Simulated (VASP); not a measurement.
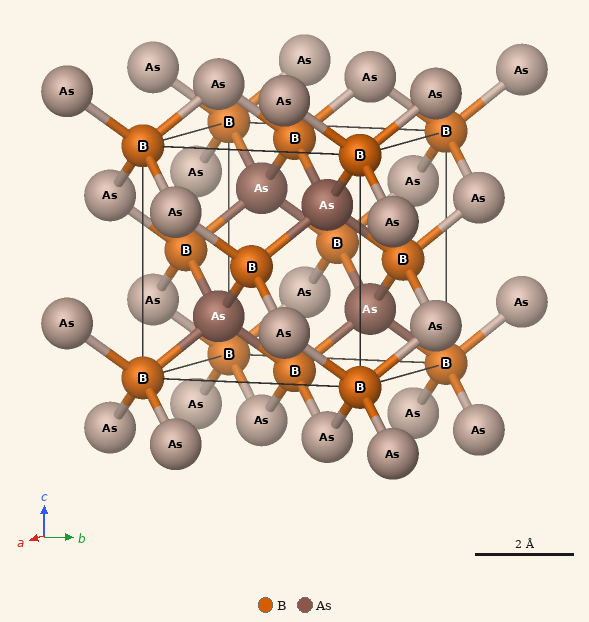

*The structure as given in the input (ball-and-stick view of the cell 4 times as large as that of the calculation, set on its symmetry axes, seen slightly off an axis; neighbours outside the cell are drawn fainter).*

Near neighbours in the crystal (not all of them lie inside the picture): B has 4 As at 2.07 Å; As has 4 B at 2.07 Å.

**Run report: BAs, single-point calculation**

BAs (2 atoms in the cell), computed with Kohn-Sham DFT of a periodic cell, PBE, VASP PAW PBE potentials, recommended, no spin polarisation (VASP 6.6.1).

The structure derives from an entry of the Crystallography Open Database.

### OSZICAR
```
N       E                     dE             d eps       ncg     rms          rms(c)
DAV:   1     0.231555849529E+01    0.23156E+01   -0.24881E+03   641   0.356E+02
DAV:   2    -0.116574028738E+02   -0.13973E+02   -0.13497E+02   850   0.731E+01
DAV:   3    -0.119640208594E+02   -0.30662E+00   -0.30629E+00   786   0.100E+01
DAV:   4    -0.119645055680E+02   -0.48471E-03   -0.48470E-03   704   0.489E-01
DAV:   5    -0.119645062789E+02   -0.71098E-06   -0.71097E-06   784   0.182E-02    0.508E+00
DAV:   6    -0.114159211361E+02    0.54859E+00   -0.14686E+00   677   0.468E+00    0.252E+00
DAV:   7    -0.113548274466E+02    0.61094E-01   -0.18775E-01   734   0.204E+00    0.103E+00
DAV:   8    -0.113481039764E+02    0.67235E-02   -0.19670E-02   701   0.741E-01    0.968E-02
DAV:   9    -0.113483970497E+02   -0.29307E-03   -0.71225E-04   737   0.152E-01    0.567E-02
DAV:  10    -0.113485511041E+02   -0.15405E-03   -0.18103E-04   670   0.797E-02    0.118E-02
DAV:  11    -0.113485582666E+02   -0.71625E-05   -0.63531E-06   787   0.166E-02    0.106E-02
DAV:  12    -0.113485583532E+02   -0.86526E-07   -0.25800E-06   674   0.861E-03    0.394E-03
DAV:  13    -0.113485584151E+02   -0.61969E-07   -0.75809E-08   601   0.173E-03
   1 F= -.11348558E+02 E0= -.11348558E+02  d E =-.185533E-22
```

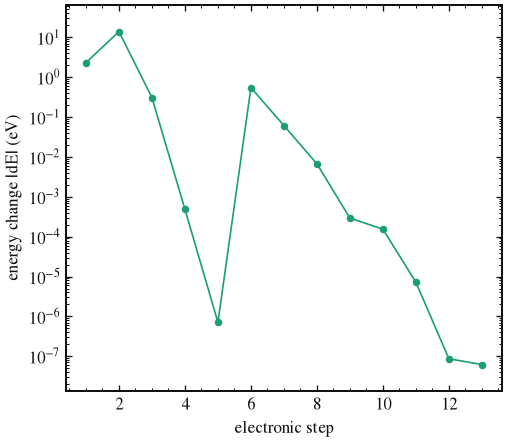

*Convergence of the self-consistent field: energy change |dE| against the electronic step.*

It takes 13 electronic steps. The density is held fixed in the first few steps, and dE rises again when its update begins.

### Parts of OUTCAR
```
SYSTEM = BAs
   PREC = Accurate
   ENCUT = 250
   EDIFF = 1E-7
   ISMEAR = 0
   LREAL = .FALSE.
   LASPH = .TRUE.
   NELM = 80
   ISIF = 2
   GGA = PE

 ion  position               nearest neighbor table
   1  0.000  0.000  0.000-   2 2.07   2 2.07   2 2.07   2 2.07
   2  0.250  0.250  0.250-   1 2.07   1 2.07   1 2.07   1 2.07

  LATTYP: Found a face centered cubic cell.
 ALAT       =     4.7770000000

  Lattice vectors:

 A1 = (   0.0000000000,   2.3885000000,   2.3885000000)
 A2 = (   2.3885000000,   0.0000000000,   2.3885000000)
 A3 = (   2.3885000000,   2.3885000000,   0.0000000000)

Analysis of symmetry for initial positions (statically):
=====================================================================
 Subroutine PRICEL returns:
 Original cell was already a primitive cell.

 Routine SETGRP: Setting up the symmetry group for a
 face centered cubic supercell.

 Subroutine GETGRP returns: Found 24 space group operations
 (whereof 24 operations were pure point group operations)
 out of a pool of 48 trial point group operations.

The static configuration has the point symmetry T_d .

Analysis of symmetry for dynamics (positions and initial velocities):
=====================================================================
 Subroutine PRICEL returns:
 Original cell was already a primitive cell.

 Routine SETGRP: Setting up the symmetry group for a
 face centered cubic supercell.

 Subroutine GETGRP returns: Found 24 space group operations
 (whereof 24 operations were pure point group operations)
 out of a pool of 48 trial point group operations.

The dynamic configuration has the point symmetry T_d .

 Subroutine INISYM returns: Found 24 space group operations
 (whereof 24 operations are pure point group operations),
 and found     1 'primitive' translations

----------------------------------------------------------------------------------------

                                     Primitive cell

  volume of cell :      27.2525

  direct lattice vectors                    reciprocal lattice vectors
     0.000000000  2.388500000  2.388500000    -0.209336404  0.209336404  0.209336404
     2.388500000  0.000000000  2.388500000     0.209336404 -0.209336404  0.209336404
     2.388500000  2.388500000  0.000000000     0.209336404  0.209336404 -0.209336404

  length of vectors
     3.377849094  3.377849094  3.377849094     0.362581287  0.362581287  0.362581287

  position of ions in fractional coordinates (direct lattice)
     0.000000000  0.000000000  0.000000000
     0.250000000  0.250000000  0.250000000

  ion indices of the primitive-cell ions
   primitive index   ion index
                 1           1
                 2           2

----------------------------------------------------------------------------------------

 KPOINTS: Automatic mesh

Automatic generation of k-mesh.
 Grid dimensions read from file:
 generate k-points for:    8    8    8

 Generating k-lattice:

  Cartesian coordinates                     Fractional coordinates (reciprocal lattice)
    -0.026167050  0.026167050  0.026167050     0.125000000  0.000000000  0.000000000
     0.026167050 -0.026167050  0.026167050     0.000000000  0.125000000  0.000000000
     0.026167050  0.026167050 -0.026167050     0.000000000  0.000000000  0.125000000

  Length of vectors
     0.045322661  0.045322661  0.045322661

  Shift w.r.t. Gamma in fractional coordinates (k-lattice)
     0.000000000  0.000000000  0.000000000

 Subroutine IBZKPT returns following result:
 ===========================================

 Found     29 irreducible k-points:

 Following reciprocal coordinates:
            Coordinates               Weight
  0.000000  0.000000  0.000000      1.000000
  0.125000  0.000000  0.000000      8.000000
  0.250000  0.000000  0.000000      8.000000
  0.375000  0.000000  0.000000      8.000000
  0.500000  0.000000  0.000000      4.000000
  0.125000  0.125000  0.000000      6.000000
  0.250000  0.125000  0.000000     24.000000
  0.375000  0.125000  0.000000     24.000000
  0.500000  0.125000  0.000000     24.000000
 -0.375000  0.125000  0.000000     24.000000
 -0.250000  0.125000  0.000000     24.000000
 -0.125000  0.125000  0.000000     12.000000
  0.250000  0.250000  0.000000      6.000000
  0.375000  0.250000  0.000000     24.000000
  0.500000  0.250000  0.000000     24.000000
 -0.375000  0.250000  0.000000     24.000000
 -0.250000  0.250000  0.000000     12.000000
  0.375000  0.375000  0.000000      6.000000
  0.500000  0.375000  0.000000     24.000000
 -0.375000  0.375000  0.000000     12.000000
  0.500000  0.500000  0.000000      3.000000
  0.375000  0.250000  0.125000     24.000000
  0.500000  0.250000  0.125000     48.000000
 -0.375000  0.250000  0.125000     24.000000
 [... further k-points ...]
   k-points           NKPTS =     29   k-points in BZ     NKDIM =     29   number of bands    NBANDS=     11
   number of dos      NEDOS =    301   number of ions     NIONS =      2
   total plane-waves  NPLWV =   5832
   dimension x,y,z NGX =    18 NGY =   18 NGZ =   18
   dimension x,y,z NGXF=    36 NGYF=   36 NGZF=   36
   ions per type =               1   1
   NGX,Y,Z   is equivalent  to a cutoff of   8.86,  8.86,  8.86 a.u.
   NGXF,Y,Z  is equivalent  to a cutoff of  17.72, 17.72, 17.72 a.u.
 SYSTEM =  BAs
   PREC   = accura    normal or accurate (medium, high low for compatibility)
   ISTART =      0    job   : 0-new  1-cont  2-samecut
   ICHARG =      2    charge: 1-file 2-atom 10-const
   ISPIN  =      1    spin polarized calculation?
   LNONCOLLINEAR =      F non collinear calculations
   LSORBIT =      F    spin-orbit coupling
   LASPH  =      T    aspherical Exc in radial PAW
   ENCUT  =  250.0 eV  18.37 Ry    4.29 a.u.   4.35  4.35  4.35*2*pi/ulx,y,z
   NELM   =     80;   NELMIN=  2; NELMDL= -5     # of ELM steps
   EDIFF  = 0.1E-06   stopping-criterion for ELM
   LREAL  =      F    real-space projection
   EDIFFG = 0.1E-05   stopping-criterion for IOM
   NSW    =      0    number of steps for IOM
   IBRION =     -1    ionic relax: 0-MD 1-quasi-New 2-CG
   NFREE  =      0    steps in history (QN), initial steepest desc. (CG)
   ISIF   =      2    stress and relaxation
   ISYM   =      2    0-nonsym 1-usesym 2-fastsym
   POTIM  = 0.5000    time-step for ionic-motion
   TEBEG  =    0.0;   TEEND  =   0.0 temperature during run
   PSTRESS=    0.0 pullay stress
   NELECT =       8.0000    total number of electrons
   NUPDOWN=      -1.0000    fix difference up-down
   EMIN   =  10.00;   EMAX   =-10.00  energy-range for DOS
   EFERMI =   0.00;   METHOD = LEGACY
   ISMEAR =     0;   SIGMA  =   0.02  broadening in eV -4-tet -1-fermi 0-gaus
   EFERMI_NEDOS =   21; number of points for ismear=-14 and -15
   IALGO  =     38    algorithm
   IMIX   =      4    mixing-type and parameters
     AMIX     =   0.40;   BMIX     =  1.00
     AMIX_MAG =   1.60;   BMIX_MAG =  1.00
  volume/ion in A,a.u.               =      13.63        91.95
  Fermi-wavevector in a.u.,A,eV,Ry     =   1.088018  2.056057 16.106360  1.183784
  Thomas-Fermi vector in A             =   2.224191
   LORBIT       =      0    0 simple, 1 ext, 2 COOP (PROOUT), +10 PAW based schemes
   GGA     = PE    functional components
   LHFCALC =     F    Hartree Fock is set to
   AEXX    =    0.0000 exact exchange contribution
   IVDW    =     0    specifies the selected vdW correction
   LEPSILON=     F    determine dielectric tensor
   LRPA    =     F    only Hartree local field effects (RPA)
 non-spin polarized calculation
 Gauss-broadening in eV      SIGMA  =   0.02
  energy-cutoff  :      250.00
  volume of cell :       27.25
 maximum number of plane-waves:       259
 NGX is ok and might be reduce to    18
   NGX =  9   NGY =  9   NGZ =  9

 number of electron       8.0000004 magnetization

 Free energy of the ion-electron system (eV)
  ---------------------------------------------------
  ext. energy  EPLUGINS =         0.00000000
  ---------------------------------------------------
  free energy    TOTEN  =       -11.34855842 eV

  energy without entropy =      -11.34855842  energy(sigma->0) =      -11.34855842

 E-fermi :   6.2685     XC(G=0): -10.5839

 val. band max:        6.1377680978   @ k =   0.0000   0.0000   0.0000
 cond. band min:       7.3216488308   @ k =   0.3750   0.3750   0.0000
 fundamental gap:      1.1838807330
 Fermi energy:         6.2684841398

 k-point     1 :       0.0000    0.0000    0.0000
  band No.  band energies     occupation
      1      -9.2762      2.00000
      2       6.1378      2.00000
      3       6.1378      2.00000
      4       6.1378      2.00000
      5       9.4130      0.00000
      6       9.4130      0.00000
      7       9.4130      0.00000
      8      10.7957      0.00000
      9      15.7123      0.00000
     10      19.0805      0.00000
     11      19.0805      0.00000

 k-point     2 :       0.1250    0.0000    0.0000
  band No.  band energies     occupation
      1      -9.0201      2.00000
      2       4.1712      2.00000
      3       5.6999      2.00000
      4       5.6999      2.00000
      5       9.5282      0.00000
      6       9.9907      0.00000
      7       9.9907      0.00000
      8      12.0814      0.00000
      9      16.6660      0.00000
     10      17.7469      0.00000
     11      17.7469      0.00000

 k-point     3 :       0.2500    0.0000    0.0000
  band No.  band energies     occupation
      1      -8.2740      2.00000
      2       1.1927      2.00000
      3       4.9925      2.00000
      4       4.9925      2.00000
      5       9.1931      0.00000
      6      10.7925      0.00000
      7      10.7925      0.00000
      8      14.0449      0.00000
      9      17.3633      0.00000
     10      17.3633      0.00000
     11      17.4272      0.00000

 k-point     4 :       0.3750    0.0000    0.0000
  band No.  band energies     occupation
      1      -7.1658      2.00000
      2      -1.3924      2.00000
      3       4.4894      2.00000
      4       4.4894      2.00000
      5       8.9102      0.00000
      6      10.9665      0.00000
      7      10.9665      0.00000
      8      14.9784      0.00000
      9      17.9580      0.00000
     10      18.8218      0.00000
     11      18.8218      0.00000

 k-point     5 :       0.5000    0.0000    0.0000
  band No.  band energies     occupation
      1      -6.4013      2.00000
      2      -2.6636      2.00000
      3       4.3246      2.00000
      4       4.3246      2.00000
      5       8.8109      0.00000
      6      10.9210      0.00000
      7      10.9210      0.00000
      8      15.0126      0.00000
      9      18.8735      0.00000
     10      20.7180      0.00000
     11      20.7180      0.00000

 [... the levels of 18 k-points are left out ...]

 k-point    24 :      -0.3750    0.2500    0.1250
  band No.  band energies     occupation
      1      -5.8264      2.00000
      2      -2.1675      2.00000
      3       1.5725      2.00000
      4       3.0638      2.00000
      5      10.1078      0.00000
      6      10.8899      0.00000
      7      13.6068      0.00000
      8      15.1706      0.00000
      9      16.4961      0.00000
     10      20.3333      0.00000
     11      21.3849      0.00000

 [... further k-points ...]

------------------------ aborting loop because EDIFF is reached ----------------------------------------

  FORCE on cell =-STRESS in cart. coord.  units (eV):
  Direction    XX          YY          ZZ          XY          YZ          ZX
  --------------------------------------------------------------------------------------
  -------------------------------------------------------------------------------------
  Total        0.1987331      0.1987331      0.1987331      0.0000000      0.0000000     -0.0000000
  in kB       11.6835586     11.6835586     11.6835586      0.0000000      0.0000000     -0.0000000
  external PRESSURE =      11.6835586 kB  Pullay stress =       0.0000000 kB

 VOLUME and BASIS-vectors are now :
 -----------------------------------------------------------------------------
  energy-cutoff  :      250.00
  volume of cell :       27.25
      direct lattice vectors                 reciprocal lattice vectors
     0.000000000  2.388500000  2.388500000    -0.209336404  0.209336404  0.209336404
     2.388500000  0.000000000  2.388500000     0.209336404 -0.209336404  0.209336404
     2.388500000  2.388500000  0.000000000     0.209336404  0.209336404 -0.209336404

 POSITION                                       TOTAL-FORCE (eV/Angst)
 -----------------------------------------------------------------------------------
      0.00000      0.00000      0.00000         0.000000      0.000000      0.000000
      1.19425      1.19425      1.19425        -0.000000     -0.000000     -0.000000
 -----------------------------------------------------------------------------------
    total drift:                                0.000001      0.000001      0.000001

  FREE ENERGIE OF THE ION-ELECTRON SYSTEM (eV)
  ---------------------------------------------------
  free  energy   TOTEN  =       -11.3485584151 eV

  energy  without entropy=      -11.3485584151  energy(sigma->0) =      -11.34855842
```

### CONTCAR
```
BAs
   1.00000000000000
     0.0000000000000000    2.3885000000000001    2.3885000000000001
     2.3885000000000001    0.0000000000000000    2.3885000000000001
     2.3885000000000001    2.3885000000000001    0.0000000000000000
  B               As
     1     1
Direct
     0.0000000000000000    0.0000000000000000    0.0000000000000000
     0.2500000000000000    0.2500000000000000    0.2500000000000000

  0.00000000E+00  0.00000000E+00  0.00000000E+00
  0.00000000E+00  0.00000000E+00  0.00000000E+00
```

The run was set up as follows.

### INCAR
```
SYSTEM = BAs
  PREC = Accurate
  ENCUT = 250
  EDIFF = 1E-7
  ISMEAR = 0
  SIGMA = 0.02
  LREAL = .FALSE.
  LASPH = .TRUE.
  NELM = 80
  ALGO = Normal
  ISIF = 2
  LWAVE = .FALSE.
  LCHARG = .FALSE.
  GGA = PE
  NBANDS = 11
```

### KPOINTS
```
Automatic mesh
0
G
  8 8 8
  0 0 0
```

### POSCAR
```
BAs
1.0
    0.0000000000      2.3885000000      2.3885000000
    2.3885000000      0.0000000000      2.3885000000
    2.3885000000      2.3885000000      0.0000000000
B As
1 1
Direct
    0.0000000000      0.0000000000      0.0000000000
    0.2500000000      0.2500000000      0.2500000000
```

Command:
```bash
cat potpaw_PBE.64/B/POTCAR potpaw_PBE.64/As/POTCAR > POTCAR
mpirun -np 1 vasp_std > vasp.out
```

### Results in brief

```tsv
quantity	value
outcome	converged
space group (tolerance 0.01 Å)	F-43m (216)
electrons treated	8
free energy	−11.3486 eV
Fermi energy	6.268 eV
gap on the k-point mesh	1.18 eV
pressure	1.17 GPa
largest force (length of the vector)	under 0.001 eV/Å
hardware	1 thread of AMD EPYC (Zen 3), 64 GiB of memory available, shared host
wall time	7.7 s
peak memory	0.08 GiB
```

A closer look at the VASP input:

There is a fault in the input of the VASP run above. ENCUT = 250 eV lies below the default cutoff (ENMAX) of the B potential. An incomplete basis shows most in the stress, where it acts as a false pressure (Pulay stress), and so also in a relaxed cell. The usual choice for stresses is about 1.3 times the largest ENMAX.

The run was repeated with this line in the INCAR, all else as before:

```
ENCUT = 420
```

|  | first run | second run |
| --- | --- | --- |
| pressure (GPa) | 1.17 | 3.44 |
| gap on the k mesh (eV) | 1.18 | 1.19 |

With the change the pressure rises by 2.27 GPa. As far as this setting goes, the second run's values are the better ones. The other settings and the input cell are as before, and weren't tested.

Both runs used VASP 6.6.1, the later one in a build with local bug fixes that don't change this comparison. The second took 5.2 s on one core of an Intel Xeon Platinum 8259CL, on a shared host.
